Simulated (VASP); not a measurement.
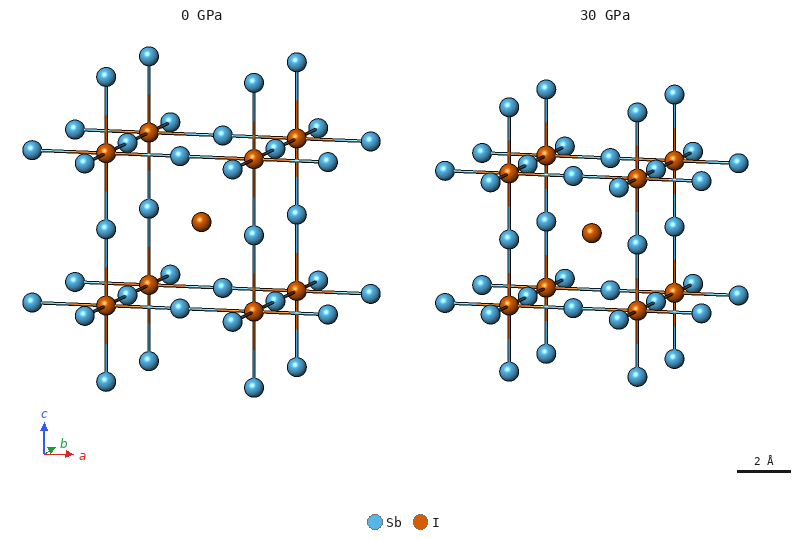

Solid Sb3I2 (a generated structure, set up in Pm-3m), relaxed (cell and atoms) at several target pressures. The picture shows the first and the last member. Style: ball-and-stick. Shown: the cell of the calculation, slightly off an axis.

Computed with VASP 6.6.1: PBE, VASP PAW PBE potentials, recommended. (plane-wave cutoff 600 eV; k-point mesh 4 × 4 × 4; occupations fermi-dirac; smearing width 0.05 eV; no spin polarisation)

```
pressure (GPa)  volume (Å³/atom)  a (Å)
             0            41.172  5.905
             2            38.415  5.770
             5                 ?      ?
            10            32.614  5.463
            20            29.062  5.257
            30            26.853  5.121
```

Question: Estimate the missing row from the others, and compare with the calculation.

Answer: Murnaghan's form V = V₀(1 + B′P/B₀)^(−1/B′), with V₀ = 41.172 Å³ from the row at zero pressure, fits the other rows with B₀ = 25.2 GPa and B′ = 4.20 (largest miss 0.031 Å³). At 5 GPa it gives 41.172 × (1 + 4.20 × 5/25.2)^(−1/4.20) = 35.639 Å³ per atom. The calculation gives 35.588 Å³/atom (a = 5.625 Å). The estimate is 0.051 Å³/atom too high. From the first member to the last: I–Sb 2.952 → 2.560 Å.

The whole series:

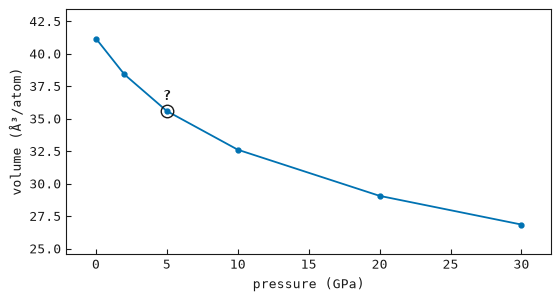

Run times: 6 timed runs behind this (PBE cell relaxation; inputs of 5 atoms) took 56 s to 4.6 min of wall time each (median 94 s), on one MPI rank of Intel Xeon Platinum 8488C (Sapphire Rapids). Launch command: `mpirun -np 1 vasp_std > vasp.out`. The hosts were shared with other jobs.

Checking the settings:

There is a warning in the output of some of the VASP runs behind these results:

```
Your highest band is occupied at some k-points! Unless you are
performing a calculation for an insulator or semiconductor, without
unoccupied bands, you have included TOO FEW BANDS!! Please increase
the parameter NBANDS in file INCAR to ensure that the highest band
is unoccupied at all k-points. It is always recommended to include
a few unoccupied bands to accelerate the convergence of
molecular-dynamics runs (even for insulators or semiconductors),
since the presence of unoccupied bands improves wavefunction
prediction and helps to suppress 'band-crossings'.
```

With so few bands the highest one wasn't always empty. A run without an empty band can't tell whether further states should be occupied, and if they should, its results are off.

Each run in the table below was done again with the change shown and all else as before. The warning no longer appears. No other runs are compared here.

| run | change | quantity | first run | second run |
| --- | --- | --- | --- | --- |
| Sb3I2, PBE, 4×4×4 mesh, PSTRESS 0 | NBANDS default → 26 | relaxed volume per atom (Å³) | 41.17 | 41.18 |
| Sb3I2, PBE, 4×4×4 mesh, PSTRESS 20 | NBANDS default → 26 | relaxed volume per atom (Å³) | 38.41 | 38.42 |
| Sb3I2, PBE, 4×4×4 mesh, PSTRESS 100 | NBANDS default → 26 | relaxed volume per atom (Å³) | 32.61 | 32.61 |
| Sb3I2, PBE, 4×4×4 mesh, PSTRESS 50 | NBANDS default → 26 | relaxed volume per atom (Å³) | 35.59 | 35.59 |

The values in the table hardly move, which could only be known by checking.

All runs used VASP 6.6.1, the later ones in a build with local bug fixes. The second runs took 73 s to 205 s each on one core of an Intel Xeon, on a shared host.
